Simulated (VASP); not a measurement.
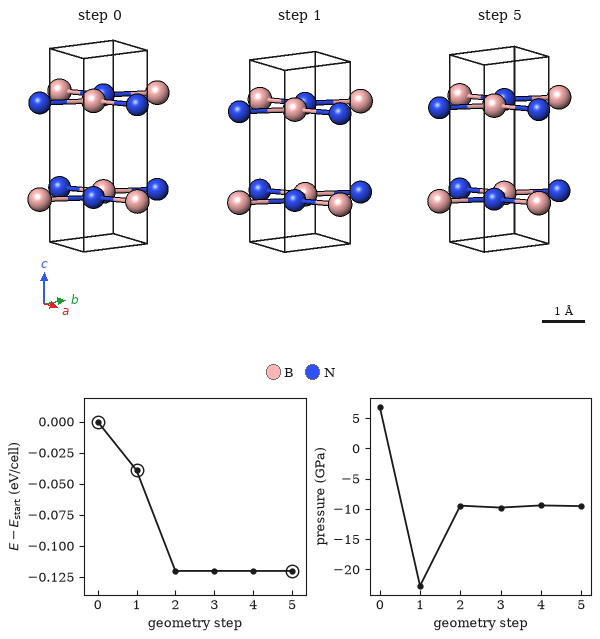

Frames of a relaxation of crystalline BN (set up in P6_3/mmc), marked on the history of the run. The picture is a ball-and-stick view of the cell of the calculation, seen slightly off an axis.

The run lets cell and atoms move.

Theory: VASP, Kohn-Sham DFT of a periodic cell, PBE with D3(BJ), VASP PAW PBE potentials, recommended.

Input
```
PREC = Accurate ; ENCUT = 250
EDIFF = 1E-7 ; ISMEAR = 0
SIGMA = 0.02 ; LREAL = False
LASPH = True ; NELM = 60
ALGO = Normal ; ISIF = 4
LWAVE = False ; LCHARG = False
GGA = PE ; IVDW = 12
IBRION = 2 ; NSW = 80
EDIFFG = -0.002
```

Run as
```bash
cat potpaw_PBE.64/B/POTCAR potpaw_PBE.64/N/POTCAR > POTCAR
mpirun -np 1 vasp_std > vasp.out
```

Question: Describe the path.

Answer: No atom moves by more than 0.005 Å relative to the cell. The drawn cell changes at constant volume: a = b 2.378 → 2.417 Å (+1.7 %), c 4.661 → 4.511 Å (−3.2 %). Among the contacts that change: B–N 1.373 → 1.396 Å. The space group stays P6_3/mmc (No. 194). After 5 geometry steps the energy has fallen by 0.120 eV per cell of the calculation. All forces vanish by symmetry, so only the cell relaxes. The pressure goes from 6.90 to −9.53 GPa. From step 0 to 1: energy −39.1 meV per cell of the calculation. From step 1 to 5: energy −81.1 meV per cell of the calculation.

| step | E − E(0), meV/atom | pressure, GPa |
| --- | --- | --- |
| 0 | 0.00 | 6.90 |
| 1 | -9.77 | -22.71 |
| 2 | -30.04 | -9.45 |
| 3 | -30.03 | -9.77 |
| 4 | -30.04 | -9.41 |
| 5 | -30.04 | -9.53 |

The PBE+D3(BJ) cell relaxation behind this (4 atoms in its input) took 23 s on one MPI rank of Intel Xeon Platinum 8488C (Sapphire Rapids). The host was shared with other jobs.

A second look at the settings:

There is a fault in the input of the VASP run above. ENCUT = 250 eV lies below the default cutoff (ENMAX) of the N potential. An incomplete basis shows most in the stress, where it acts as a false pressure (Pulay stress), and so also in a relaxed cell. The usual choice for stresses is about 1.3 times the largest ENMAX.

The run was repeated with this line in the INCAR, all else as before:

```
ENCUT = 520
```

|  | first run | second run |
| --- | --- | --- |
| volume per atom, which ISIF = 4 holds fixed (Å³) | 5.71 | 5.71 |
| relaxed length of the first cell vector (Å) | 2.417 | 2.428 |
| relaxed length of the third cell vector (Å) | 4.511 | 4.470 |
| gap on the k mesh (eV) | 3.55 | 3.60 |

With the change the third cell vector shrinks by 0.041 Å (0.9 %) and the gap rises by 0.05 eV. As far as this setting goes, the second run's values are the better ones. But the second run ends far from its input cell, whose plane waves it kept, so it should be relaxed again from there. The other settings and the input cell are as before, and weren't tested. The table's cell vectors are those of the input file, which needn't be the axes named or drawn above.

Both runs used VASP 6.6.1, the later one in a build with local bug fixes that don't change this comparison. The second took 56 s on one core of an Intel Xeon 6975P-C, on a shared host.
